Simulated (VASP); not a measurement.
**GaB$_{3}$As$_{4}$: band-structure run (part 2 of 2)**

Continued. System: GaB$_{3}$As$_{4}$ (Cm, 8 atoms in the cell). Method: Kohn-Sham DFT of a periodic cell, LDA, VASP PAW LDA potentials, recommended, no spin polarisation (VASP 6.6.1); cutoff 300 eV, 4×4×2 k-mesh, Gaussian smearing of 0.02 eV. 

Geometry of the input (Å; fractional positions):
```
0.0000  2.4777  -2.4777
-2.4880  -4.9472  -2.4695
-4.9771  2.4726  2.4726
Ga 0.7520  0.5040  0.2510
B  0.9959  0.9918  0.9899
B  0.2484  0.4968  0.7499
B  0.5052  0.0104  0.5117
As 0.9579  0.9158  0.3198
As 0.1748  0.3495  0.0272
As 0.4310  0.8620  0.8114
As 0.6848  0.3696  0.5890
```

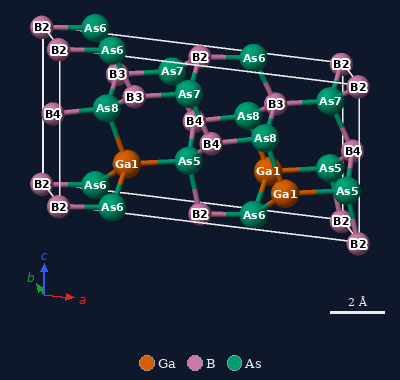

Fig. 1: The input geometry (ball-and-stick view of the cell 2 times as large as that of the calculation, set on its symmetry axes, seen slightly off an axis; atoms are numbered from 1 in the order of the input).

**Parts of OUTCAR, continued**
```
 Free energy of the ion-electron system (eV)
  ---------------------------------------------------
  ext. energy  EPLUGINS =         0.00000000
  ---------------------------------------------------
  free energy    TOTEN  =       -47.11166099 eV

  energy without entropy =      -47.11166099  energy(sigma->0) =      -47.11166099

 E-fermi :   6.5145     XC(G=0): -10.6970

 val. band max:        6.3955805328   @ k =   0.0000   0.0000   0.0000
 cond. band min:       6.8659114836   @ k =   0.5000  -0.0000   0.5000
 fundamental gap:      0.4703309509
 Fermi energy:         6.5145480962

 k-point     1 :       0.0000    0.0000    0.0000
  band No.  band energies     occupation
      1      -9.2820      2.00000
      2      -9.2496      2.00000
      3      -9.1574      2.00000
      4      -9.1458      2.00000
      5      -9.0757      2.00000
      6      -9.0387      2.00000
      7      -6.4060      2.00000
      8      -6.1534      2.00000
      9      -5.8563      2.00000
     10      -2.5987      2.00000
     11      -1.6635      2.00000
     12      -1.4578      2.00000
     13       1.1773      2.00000
     14       1.3717      2.00000
     15       2.4495      2.00000
     16       2.7231      2.00000
     17       4.0064      2.00000
     18       4.2413      2.00000
     19       5.6653      2.00000
     20       6.0213      2.00000
     21       6.3956      2.00000
     22       7.4350      0.00000
     23       7.7524      0.00000
     24       8.0289      0.00000
     25       8.9691      0.00000
     26       8.9752      0.00000
     27       9.1089      0.00000
     28       9.5702      0.00000
     29      10.4772      0.00000
     30      10.5889      0.00000
     31      11.2611      0.00000

 k-point     2 :       0.2500    0.0000    0.0000
  band No.  band energies     occupation
      1      -9.2913      2.00000
      2      -9.2354      2.00000
      3      -9.1917      2.00000
      4      -9.0957      2.00000
      5      -9.0941      2.00000
      6      -8.3605      2.00000
      7      -6.1107      2.00000
      8      -5.7762      2.00000
      9      -5.4954      2.00000
     10      -1.9294      2.00000
     11      -1.7298      2.00000
     12      -1.5550      2.00000
     13       0.3220      2.00000
     14       0.5760      2.00000
     15       1.4128      2.00000
     16       1.8411      2.00000
     17       2.4396      2.00000
     18       2.8874      2.00000
     19       3.2910      2.00000
     20       4.1194      2.00000
     21       5.0445      2.00000
     22       8.5598      0.00000
     23       8.8038      0.00000
     24       9.1316      0.00000
     25       9.9124      0.00000
     26      10.1477      0.00000
     27      10.2801      0.00000
     28      10.5875      0.00000
     29      11.0865      0.00000
     30      11.3884      0.00000
     31      11.6412      0.00000

 k-point     3 :       0.5000    0.0000    0.0000
  band No.  band energies     occupation
      1      -9.3302      2.00000
      2      -9.2196      2.00000
      3      -9.1677      2.00000
      4      -9.1129      2.00000
      5      -9.0770      2.00000
      6      -6.6252      2.00000
      7      -6.4992      2.00000
      8      -5.5626      2.00000
      9      -5.2857      2.00000
     10      -2.2162      2.00000
     11      -1.6248      2.00000
     12      -1.1064      2.00000
     13      -0.7991      2.00000
     14       0.4356      2.00000
     15       0.6294      2.00000
     16       1.4900      2.00000
     17       1.7382      2.00000
     18       1.8543      2.00000
     19       2.1353      2.00000
     20       3.0285      2.00000
     21       3.6609      2.00000
     22       8.7840      0.00000
     23       8.9315      0.00000
     24       9.3777      0.00000
     25       9.5618      0.00000
     26      10.2453      0.00000
     27      10.3726      0.00000
     28      10.6301      0.00000
     29      11.4130      0.00000
     30      11.6549      0.00000
     31      12.1544      0.00000

 k-point     4 :       0.0000    0.2500   -0.0000
  band No.  band energies     occupation
      1      -9.2890      2.00000
      2      -9.2649      2.00000
      3      -9.1573      2.00000
      4      -9.1118      2.00000
      5      -9.0756      2.00000
      6      -8.8150      2.00000
      7      -7.0906      2.00000
      8      -6.2902      2.00000
      9      -5.5158      2.00000
     10      -2.2218      2.00000
     11      -1.8320      2.00000
     12      -1.4442      2.00000
     13       1.3144      2.00000
     14       1.9976      2.00000
     15       2.8069      2.00000
     16       3.3273      2.00000
     17       3.8730      2.00000
     18       4.1216      2.00000
     19       4.3016      2.00000
     20       5.6402      2.00000
     21       6.1152      2.00000
     22       7.0875      0.00000
     23       7.7485      0.00000
     24       8.2700      0.00000
     25       8.5508      0.00000
     26       9.3431      0.00000
     27       9.4567      0.00000
     28       9.5506      0.00000
     29      10.0976      0.00000
     30      10.6988      0.00000
     31      10.7925      0.00000

 k-point     5 :       0.2500    0.2500    0.0000
  band No.  band energies     occupation
      1      -9.2962      2.00000
      2      -9.2436      2.00000
      3      -9.1772      2.00000
      4      -9.0954      2.00000
      5      -9.0935      2.00000
      6      -7.9172      2.00000
      7      -7.0330      2.00000
      8      -5.8439      2.00000
      9      -5.3136      2.00000
     10      -2.0369      2.00000
     11      -1.9316      2.00000
     12      -0.3258      2.00000
     13       0.2413      2.00000
     14       1.0028      2.00000
     15       1.3487      2.00000
     16       2.0748      2.00000
     17       2.3217      2.00000
     18       2.8973      2.00000
     19       3.3936      2.00000
     20       3.7731      2.00000
     21       4.4594      2.00000
     22       7.9842      0.00000
     23       8.4362      0.00000
     24       8.7486      0.00000
     25       9.1777      0.00000
     26      10.2203      0.00000
     27      10.6165      0.00000
     28      10.7748      0.00000
     29      10.9602      0.00000
     30      11.3076      0.00000
     31      11.8595      0.00000

 [... the levels of 8 k-points are left out ...]

 k-point    14 :       0.0000    0.5000    0.5000
  band No.  band energies     occupation
      1      -9.3086      2.00000
      2      -9.2485      2.00000
      3      -9.1576      2.00000
      4      -9.1079      2.00000
      5      -9.0755      2.00000
      6      -7.7655      2.00000
      7      -7.5440      2.00000
      8      -7.1158      2.00000
      9      -6.6198      2.00000
     10      -0.4389      2.00000
     11      -0.0815      2.00000
     12       0.2973      2.00000
     13       0.3822      2.00000
     14       2.0293      2.00000
     15       2.2764      2.00000
     16       2.4490      2.00000
     17       2.6562      2.00000
     18       3.0363      2.00000
     19       3.6419      2.00000
     20       4.2207      2.00000
     21       5.7752      2.00000
     22       7.3531      0.00000
     23       7.7153      0.00000
     24       8.7324      0.00000
     25       9.1186      0.00000
     26       9.3593      0.00000
     27       9.9723      0.00000
     28      10.0266      0.00000
     29      10.8654      0.00000
     30      10.8876      0.00000
     31      11.4755      0.00000

------------------------ aborting loop because EDIFF is reached ----------------------------------------

  FORCE on cell =-STRESS in cart. coord.  units (eV):
  Direction    XX          YY          ZZ          XY          YZ          ZX
  --------------------------------------------------------------------------------------
  -------------------------------------------------------------------------------------
  Total       -0.0653341     -0.0761463     -0.0761463      0.0001482     -0.0022468      0.0001482
  in kB       -0.8584092     -1.0004681     -1.0004681      0.0019470     -0.0295200      0.0019469
  external PRESSURE =      -0.9531151 kB  Pullay stress =       0.0000000 kB

 VOLUME and BASIS-vectors are now :
 -----------------------------------------------------------------------------
  energy-cutoff  :      300.00
  volume of cell :      121.94
      direct lattice vectors                 reciprocal lattice vectors
     0.000000000  2.477656329 -2.477656329    -0.050238221  0.151240744 -0.252366483
    -2.488008334 -4.947150979 -2.469494650    -0.100476442 -0.101125740 -0.101125740
    -4.977107302  2.472575398  2.472575398    -0.150692708  0.050551790  0.050551790

 POSITION                                       TOTAL-FORCE (eV/Angst)
 -----------------------------------------------------------------------------------
     -2.50308     -0.00947     -2.48713         0.002329      0.001099      0.001099
     -7.39454      0.00861     -2.46905        -0.001739     -0.000557     -0.000557
     -4.96857      0.01177      0.01177         0.000174     -0.002541     -0.002541
     -2.57286      2.46554     -0.01211        -0.000164      0.001049      0.001049
     -3.87039     -1.36650     -3.84416        -0.000984     -0.000726     -0.000726
     -1.00506     -1.22896     -1.22896        -0.000361      0.002318      0.002318
     -6.18284     -1.19042     -1.19042        -0.000334      0.000662      0.000662
     -3.85141      1.32456     -1.15310         0.001079     -0.001304     -0.001304
 -----------------------------------------------------------------------------------
    total drift:                                0.000851      0.000331      0.000431

  FREE ENERGIE OF THE ION-ELECTRON SYSTEM (eV)
  ---------------------------------------------------
  free  energy   TOTEN  =       -47.1116609929 eV

  energy  without entropy=      -47.1116609929  energy(sigma->0) =      -47.11166099
```

**CONTCAR**
```
GaB3As4
   1.00000000000000
     0.0000000000000000    2.4776563294999998   -2.4776563294999998
    -2.4880083337999999   -4.9471509791999999   -2.4694946497000001
    -4.9771073021000003    2.4725753981000000    2.4725753981000000
  Ga              B               As
     1     3     4
Direct
     0.7519855000012257    0.5039710000024584    0.2509891736123251
     0.9958950569304506    0.9917901138609082    0.9899232758148955
     0.2484214196590955    0.4968428393181838    0.7499171597696233
     0.5052032511858044    0.0104065023716089    0.5117359810619249
     0.9579071714483618    0.9158143428967165    0.3198308811366317
     0.1747717866959988    0.3495435733919976    0.0272024772563100
     0.4309975539696609    0.8619951079393147    0.8113535073807796
     0.6848182601094095    0.3696365202188119    0.5890475439675029

  0.00000000E+00  0.00000000E+00  0.00000000E+00
  0.00000000E+00  0.00000000E+00  0.00000000E+00
  0.00000000E+00  0.00000000E+00  0.00000000E+00
  0.00000000E+00  0.00000000E+00  0.00000000E+00
  0.00000000E+00  0.00000000E+00  0.00000000E+00
  0.00000000E+00  0.00000000E+00  0.00000000E+00
  0.00000000E+00  0.00000000E+00  0.00000000E+00
  0.00000000E+00  0.00000000E+00  0.00000000E+00
```

**Summary**

| quantity | value |
| --- | --- |
| outcome | converged |
| space group (tolerance 0.01 Å) | Cm (8) |
| electrons treated | 42 |
| free energy | −47.1117 eV |
| Fermi energy of the self-consistent step | 6.515 eV |
| gap on the k-point mesh | 0.47 eV |
| gap on the band path | 0.47 eV |
| pressure | −0.10 GPa |
| largest force (length of the vector) | 0.004 eV/Å |
| wall time | 2 min (CPU time 4 min) |
| peak memory | 0.13 GiB |

Hardware: 2 MPI ranks of AMD EPYC 7R43 (Zen 3). The host was shared with other jobs.

A second look at the settings:

A setting needs another look in the VASP run above. ENCUT = 300 eV lies below the default cutoff (ENMAX) of the B potential. An incomplete basis shows most in the stress, where it acts as a false pressure (Pulay stress), and so also in a relaxed cell. The usual choice for stresses is about 1.3 times the largest ENMAX.

The run was repeated with this line in the INCAR, and nothing else changed:

```
ENCUT = 420
```

|  | first run | second run |
| --- | --- | --- |
| pressure (GPa) | -0.10 | 0.35 |
| gap on the k mesh (eV) | 0.47 | 0.47 |
| largest force on an atom (eV/Å) | 0.004 | 0.005 |

With the change the pressure rises by 0.45 GPa. As far as this setting goes, the second run's values are the better ones. The other settings and the input cell are as before, and weren't tested.

Both runs used VASP 6.6.1, the later one in a build with local bug fixes that don't change this comparison. The second took 145 s on one core of an Intel Xeon 6975P-C, on a shared host.

The calculation was launched with:

```sh
cat potpaw_LDA.64/Ga_d/POTCAR potpaw_LDA.64/B/POTCAR potpaw_LDA.64/As/POTCAR > POTCAR
mpirun -np 2 vasp_std > vasp.out
```
